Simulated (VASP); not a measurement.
# Geometry relaxation, with input and output: AlN (part 1 of 3)

The run: geometry relaxation of AlN (4 atoms in the cell). Method and program: Kohn-Sham DFT of a periodic cell, PBE, VASP PAW PBE potentials, recommended, no spin polarisation (VASP 6.6.1).

The structure derives from an entry of the Crystallography Open Database.

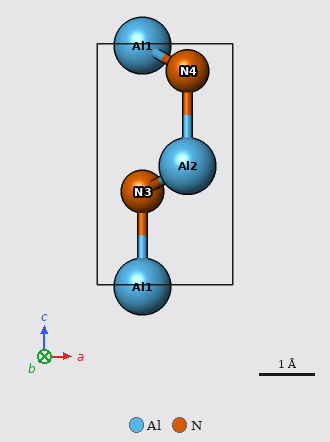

Fig. 1: The structure as given in the input (ball-and-stick view of the cell of the calculation, along the b axis; atoms are numbered from 1 in the order of the input).

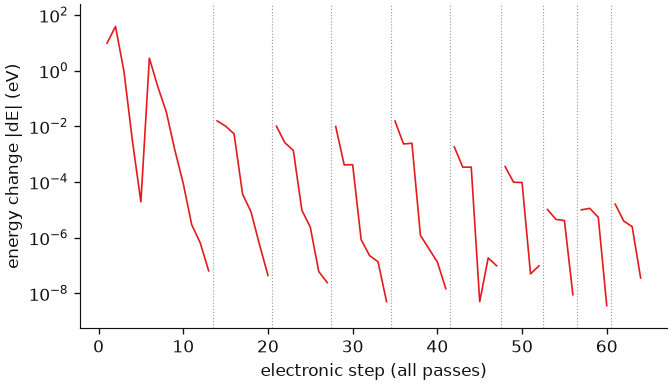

Fig. 2: Convergence of the self-consistent field: energy change |dE| against the electronic step. Each stretch between dotted lines is the SCF of one geometry step of a relaxation. The 10 ionic steps take 4 to 13 electronic steps each. The density is held fixed in the first few steps, and dE rises again when its update begins.

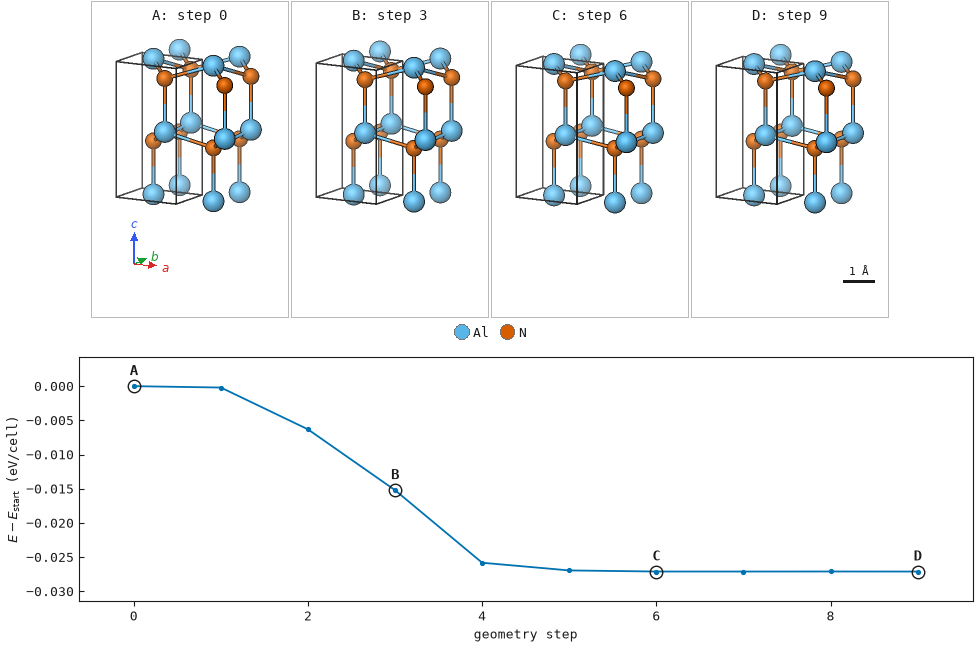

Fig. 3: Frames of the relaxation (ball-and-stick view of the cell of the calculation, repeated 2 × 2 × 1, seen slightly off an axis) above the curves, on which the letters mark them (steps are counted from 0).

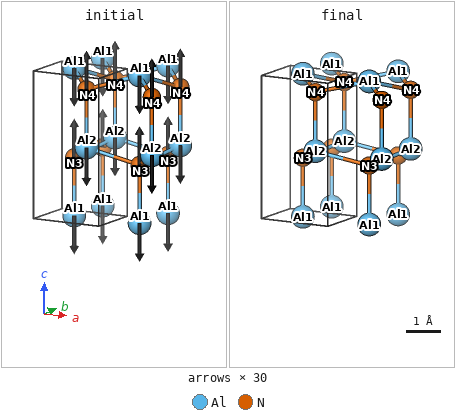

Fig. 4: Before (left) and after (right) the relaxation, at one scale (ball-and-stick view of the cell of the calculation, repeated 2 × 2 × 1, seen slightly off an axis). The black arrows give the displacements (without the part carried along by the change of the cell), magnified 30 times. The energy falls by 27.1 meV per cell of the calculation in 9 geometry steps. Largest force component: 0.058 eV/Å at the start, 0.0013 eV/Å at the end. The largest moves relative to the cell, 0.039 Å, are those of Al1, Al2, N3 and N4. Largest moves by element: N 0.039 Å, Al 0.039 Å. The drawn cell changes at constant volume: a = b 2.865 → 2.910 Å (+1.6 %), c 4.422 → 4.286 Å (−3.1 %). Among the contacts that change: Al1–N3 1.744 → 1.767 Å. Among the angles that change: N3–Al1–N4 105.8° → 102.6°, Al1–N4–Al2 105.8° → 102.6°, Al1–N4–Al1 112.9° → 115.4°. The space group stays P6_3mc (No. 186). (Atoms are counted from 1 in the order of the input.)

The input that produced these results follows, with the program's output.

**INCAR**
```
ALGO = Normal
EDIFF = 1E-7
EDIFFG = -0.002
ENCUT = 200
GGA = PE
IBRION = 2
ISIF = 4
ISMEAR = 0
LASPH = True
LCHARG = False
LREAL = False
LWAVE = False
NELM = 60
NSW = 80
PREC = Accurate
SIGMA = 0.02
```

**KPOINTS**
```
k-points
0
Gamma
  12 12 6
```

**POSCAR**
```
AlN                                     
1.0
    2.8647238232     -0.0000000000     -0.0000000000
   -1.4323619116      2.4809236042      0.0000000000
    0.0000000000     -0.0000000000      4.4223180861
  Al              N             
     2     2
Direct
     0.3333333300000021    0.6666666699999979    0.9928595099284176
     0.6666666699999979    0.3333333300000021    0.4928595099284177
     0.3333333300000021    0.6666666699999979    0.3871404900715849
     0.6666666699999979    0.3333333300000021    0.8871404900715849
```

Launched with:
```bash
mpirun -np 1 vasp_std > vasp.out
```

**OSZICAR**
```
N       E                     dE             d eps       ncg     rms          rms(c)
DAV:   1     0.958449987992E+01    0.95845E+01   -0.46123E+03  1988   0.561E+02
DAV:   2    -0.288287140736E+02   -0.38413E+02   -0.36414E+02  2308   0.145E+02
DAV:   3    -0.297661127671E+02   -0.93740E+00   -0.93591E+00  2304   0.226E+01
DAV:   4    -0.297690642545E+02   -0.29515E-02   -0.29514E-02  2044   0.139E+00
DAV:   5    -0.297690834016E+02   -0.19147E-04   -0.19147E-04  2256   0.103E-01    0.135E+01
DAV:   6    -0.269821372402E+02    0.27869E+01   -0.53680E+00  2040   0.179E+01    0.788E+00
DAV:   7    -0.267226586366E+02    0.25948E+00   -0.75241E-01  2140   0.663E+00    0.415E+00
DAV:   8    -0.266902052482E+02    0.32453E-01   -0.47032E-02  2036   0.179E+00    0.530E-01
DAV:   9    -0.266887887605E+02    0.14165E-02   -0.41896E-03  2124   0.504E-01    0.109E-01
DAV:  10    -0.266888759633E+02   -0.87203E-04   -0.26925E-04  1976   0.127E-01    0.607E-02
DAV:  11    -0.266888730938E+02    0.28695E-05   -0.12609E-05  2220   0.284E-02    0.814E-03
DAV:  12    -0.266888737454E+02   -0.65159E-06   -0.76101E-07  1984   0.813E-03    0.896E-04
DAV:  13    -0.266888738088E+02   -0.63389E-07   -0.50720E-08  1332   0.192E-03
   1 F= -.26688874E+02 E0= -.26688874E+02  d E =-.266889E+02
       N       E                     dE             d eps       ncg     rms          rms(c)
DAV:   1    -0.267044262594E+02   -0.15553E-01   -0.10136E+00  1872   0.882E+00    0.711E-01
DAV:   2    -0.266943602697E+02    0.10066E-01   -0.15022E-02  2176   0.112E+00    0.411E-01
DAV:   3    -0.266890466611E+02    0.53136E-02   -0.83288E-03  2152   0.879E-01    0.324E-02
DAV:   4    -0.266890834343E+02   -0.36773E-04   -0.64051E-04  1940   0.222E-01    0.242E-02
DAV:   5    -0.266890750479E+02    0.83864E-05   -0.25456E-05  2240   0.504E-02    0.507E-03
DAV:   6    -0.266890756086E+02   -0.56074E-06   -0.41758E-06  1976   0.163E-02    0.305E-03
DAV:   7    -0.266890756522E+02   -0.43622E-07   -0.61250E-08  1048   0.262E-03
   2 F= -.26689076E+02 E0= -.26689076E+02  d E =-.201843E-03
       N       E                     dE             d eps       ncg     rms          rms(c)
DAV:   1    -0.266990722845E+02   -0.99967E-02   -0.25281E-01  1864   0.439E+00    0.356E-01
DAV:   2    -0.266965237270E+02    0.25486E-02   -0.37619E-03  2180   0.561E-01    0.205E-01
DAV:   3    -0.266951818223E+02    0.13419E-02   -0.21168E-03  2164   0.440E-01    0.162E-02
DAV:   4    -0.266951915026E+02   -0.96803E-05   -0.15681E-04  1924   0.110E-01    0.122E-02
DAV:   5    -0.266951891590E+02    0.23436E-05   -0.77097E-06  2224   0.273E-02    0.238E-03
DAV:   6    -0.266951890992E+02    0.59731E-07   -0.10559E-06  1896   0.822E-03    0.149E-03
DAV:   7    -0.266951890753E+02    0.23928E-07   -0.12312E-08   964   0.106E-03
   3 F= -.26695189E+02 E0= -.26695189E+02  d E =-.631527E-02
       N       E                     dE             d eps       ncg     rms          rms(c)
DAV:   1    -0.267049061446E+02   -0.97170E-02   -0.48941E-01  1828   0.614E+00    0.258E-01
DAV:   2    -0.267044984303E+02    0.40771E-03   -0.44700E-03  2152   0.571E-01    0.139E-01
DAV:   3    -0.267040855183E+02    0.41291E-03   -0.55011E-04  2128   0.211E-01    0.185E-02
DAV:   4    -0.267040863645E+02   -0.84620E-06   -0.32794E-05  2136   0.488E-02    0.876E-03
DAV:   5    -0.267040861410E+02    0.22359E-06   -0.14842E-06  2012   0.104E-02    0.176E-03
DAV:   6    -0.267040862754E+02   -0.13445E-06   -0.16091E-07  1136   0.351E-03    0.601E-04
DAV:   7    -0.267040862704E+02    0.49813E-08   -0.36876E-08   952   0.156E-03
   4 F= -.26704086E+02 E0= -.26704086E+02  d E =-.889720E-02
       N       E                     dE             d eps       ncg     rms          rms(c)
DAV:   1    -0.267194324853E+02   -0.15346E-01   -0.28241E+00  1828   0.148E+01    0.622E-01
DAV:   2    -0.267171199530E+02    0.23125E-02   -0.26422E-02  2152   0.140E+00    0.336E-01
DAV:   3    -0.267146911095E+02    0.24288E-02   -0.31290E-03  2144   0.508E-01    0.467E-02
DAV:   4    -0.267146923158E+02   -0.12062E-05   -0.20344E-04  2144   0.121E-01    0.216E-02
DAV:   5    -0.267146919209E+02    0.39490E-06   -0.80899E-06  1996   0.252E-02    0.378E-03
DAV:   6    -0.267146920529E+02   -0.13202E-06   -0.72783E-07  2136   0.769E-03    0.128E-03
DAV:   7    -0.267146920673E+02   -0.14452E-07   -0.12134E-07   952   0.290E-03
   5 F= -.26714692E+02 E0= -.26714692E+02  d E =-.195030E-01
       N       E                     dE             d eps       ncg     rms          rms(c)
DAV:   1    -0.267164921437E+02   -0.18001E-02   -0.38751E-01  1828   0.547E+00    0.234E-01
DAV:   2    -0.267161539003E+02    0.33824E-03   -0.36317E-03  2156   0.517E-01    0.126E-01
DAV:   3    -0.267158157810E+02    0.33812E-03   -0.43751E-04  2148   0.190E-01    0.175E-02
DAV:   4    -0.267158157860E+02   -0.49752E-08   -0.25937E-05  2156   0.434E-02    0.838E-03
DAV:   5    -0.267158156008E+02    0.18520E-06   -0.12818E-06  2060   0.924E-03    0.149E-03
DAV:   6    -0.267158156976E+02   -0.96827E-07   -0.20558E-07  1208   0.366E-03
   6 F= -.26715816E+02 E0= -.26715816E+02  d E =-.206266E-01
       N       E                     dE             d eps       ncg     rms          rms(c)
DAV:   1    -0.267161688214E+02   -0.35322E-03   -0.10785E-01  1828   0.289E+00    0.124E-01
DAV:   2    -0.267160719077E+02    0.96914E-04   -0.10157E-03  2160   0.273E-01    0.667E-02
DAV:   3    -0.267159768618E+02    0.95046E-04   -0.12291E-04  2148   0.101E-01    0.936E-03
DAV:   4    -0.267159768122E+02    0.49586E-07   -0.71022E-06  2156   0.227E-02    0.452E-03
DAV:   5    -0.267159767159E+02    0.96307E-07   -0.36072E-07  1960   0.483E-03
   7 F= -.26715977E+02 E0= -.26715977E+02  d E =-.207876E-01
       N       E                     dE             d eps       ncg     rms          rms(c)
DAV:   1    -0.267159870081E+02   -0.10196E-04   -0.45532E-03  1828   0.593E-01    0.255E-02
DAV:   2    -0.267159825209E+02    0.44872E-05   -0.42827E-05  2160   0.561E-02    0.137E-02
DAV:   3    -0.267159784295E+02    0.40914E-05   -0.51348E-06  2144   0.206E-02    0.195E-03
DAV:   4    -0.267159784207E+02    0.88571E-08   -0.29278E-07  1844   0.462E-03
   8 F= -.26715978E+02 E0= -.26715978E+02  d E =-.207893E-01
       N       E                     dE             d eps       ncg     rms          rms(c)
DAV:   1    -0.267159883426E+02   -0.99131E-05   -0.11254E-03  1872   0.292E-01    0.231E-02
DAV:   2    -0.267159771715E+02    0.11171E-04   -0.14992E-05  2200   0.354E-02    0.134E-02
DAV:   3    -0.267159718597E+02    0.53118E-05   -0.83687E-06  2132   0.276E-02    0.112E-03
DAV:   4    -0.267159718561E+02    0.35693E-08   -0.55648E-07  1920   0.662E-03
   9 F= -.26715972E+02 E0= -.26715972E+02  d E =0.656456E-05
       N       E                     dE             d eps       ncg     rms          rms(c)
DAV:   1    -0.267159877544E+02   -0.15895E-04   -0.46980E-04  1868   0.189E-01    0.150E-02
DAV:   2    -0.267159838391E+02    0.39153E-05   -0.61600E-06  2200   0.227E-02    0.866E-03
DAV:   3    -0.267159813764E+02    0.24627E-05   -0.34959E-06  2140   0.179E-02    0.705E-04
DAV:   4    -0.267159814115E+02   -0.35114E-07   -0.23195E-07  1636   0.428E-03
  10 F= -.26715981E+02 E0= -.26715981E+02  d E =-.299087E-05
```

**Parts of OUTCAR**
```
EDIFF = 1E-7
   EDIFFG = -0.002
   ENCUT = 200
   GGA = PE
   IBRION = 2
   ISIF = 4
   ISMEAR = 0
   LASPH = True
   LREAL = False
   NELM = 60
   NSW = 80
   PREC = Accurate

 ion  position               nearest neighbor table
   1  0.333  0.667  0.993-   4 1.72   4 1.72   4 1.72   3 1.74   2 2.76   2 2.76   2 2.76   2 2.76
                             2 2.76   2 2.76
   2  0.667  0.333  0.493-   3 1.72   3 1.72   3 1.72   4 1.74   1 2.76   1 2.76   1 2.76   1 2.76
                             1 2.76   1 2.76
   3  0.333  0.667  0.387-   2 1.72   2 1.72   2 1.72   1 1.74
   4  0.667  0.333  0.887-   1 1.72   1 1.72   1 1.72   2 1.74

  LATTYP: Found a hexagonal cell.
 ALAT       =     2.8647238232
 C/A-ratio  =     1.5437153314

  Lattice vectors:

 A1 = (   2.8647238232,   0.0000000000,   0.0000000000)
 A2 = (  -1.4323619116,   2.4809236042,   0.0000000000)
 A3 = (   0.0000000000,   0.0000000000,   4.4223180861)

Analysis of symmetry for initial positions (statically):
=====================================================================
 Subroutine PRICEL returns:
 Original cell was already a primitive cell.

 Routine SETGRP: Setting up the symmetry group for a
 hexagonal supercell.

 Subroutine GETGRP returns: Found 12 space group operations
 (whereof  6 operations were pure point group operations)
 out of a pool of 24 trial point group operations.

The static configuration has the point symmetry C_3v.
 The point group associated with its full space group is C_6v.

Analysis of symmetry for dynamics (positions and initial velocities):
=====================================================================
 Subroutine PRICEL returns:
 Original cell was already a primitive cell.

 Routine SETGRP: Setting up the symmetry group for a
 hexagonal supercell.

 Subroutine GETGRP returns: Found 12 space group operations
 (whereof  6 operations were pure point group operations)
 out of a pool of 24 trial point group operations.

The dynamic configuration has the point symmetry C_3v.
 The point group associated with its full space group is C_6v.

 Subroutine INISYM returns: Found 12 space group operations
 (whereof  6 operations are pure point group operations),
 and found     1 'primitive' translations

----------------------------------------------------------------------------------------

                                     Primitive cell

  volume of cell :      31.4301

  direct lattice vectors                    reciprocal lattice vectors
     2.864723823  0.000000000  0.000000000     0.349073789  0.201537846  0.000000000
    -1.432361912  2.480923604  0.000000000     0.000000000  0.403075693  0.000000000
     0.000000000  0.000000000  4.422318086     0.000000000  0.000000000  0.226125751

  length of vectors
     2.864723823  2.864723822  4.422318086     0.403075692  0.403075693  0.226125751

  position of ions in fractional coordinates (direct lattice)
     0.333333330  0.666666670  0.992859510
     0.666666670  0.333333330  0.492859510
     0.333333330  0.666666670  0.387140490
     0.666666670  0.333333330  0.887140490

  ion indices of the primitive-cell ions
   primitive index   ion index
                 1           1
                 2           2
                 3           3
                 4           4

----------------------------------------------------------------------------------------

 KPOINTS: k-points
```

(Continued in part 2 of 3.)

The PBE cell relaxation behind this (4 atoms in its input) took 21 s of wall time on one MPI rank of Intel Xeon 6975P-C (Granite Rapids). The host was shared, so the time is rough.

A second look at the settings:

A setting needs another look in the VASP run above. ENCUT = 200 eV lies below the default cutoff (ENMAX) of the N potential. An incomplete basis shows most in the stress, where it acts as a false pressure (Pulay stress), and so also in a relaxed cell. The usual choice for stresses is about 1.3 times the largest ENMAX.

So the calculation was run again with this line in the INCAR, and nothing else changed:

```
ENCUT = 520
```

|  | first run | second run |
| --- | --- | --- |
| volume per atom, which ISIF = 4 holds fixed (Å³) | 7.86 | 7.86 |
| relaxed length of the first cell vector (Å) | 2.910 | 3.085 |
| relaxed length of the third cell vector (Å) | 4.286 | 3.812 |
| gap on the k mesh (eV) | 4.62 | 4.53 |

With the change the third cell vector shrinks by 0.474 Å (11 %) and the first cell vector grows by 0.175 Å (6.0 %). As far as this setting goes, the second run's values are the better ones. But the second run ends far from its input cell, whose plane waves it kept, so it should be relaxed again from there. The other settings and the input cell are as before, and weren't tested. The table's cell vectors are those of the input file, which needn't be the axes named or drawn above.

Both runs used VASP 6.6.1, the later one in a build with local bug fixes that don't change this comparison. The second took 6.0 min on one core of an Intel Xeon Platinum 8259CL, on a shared host.
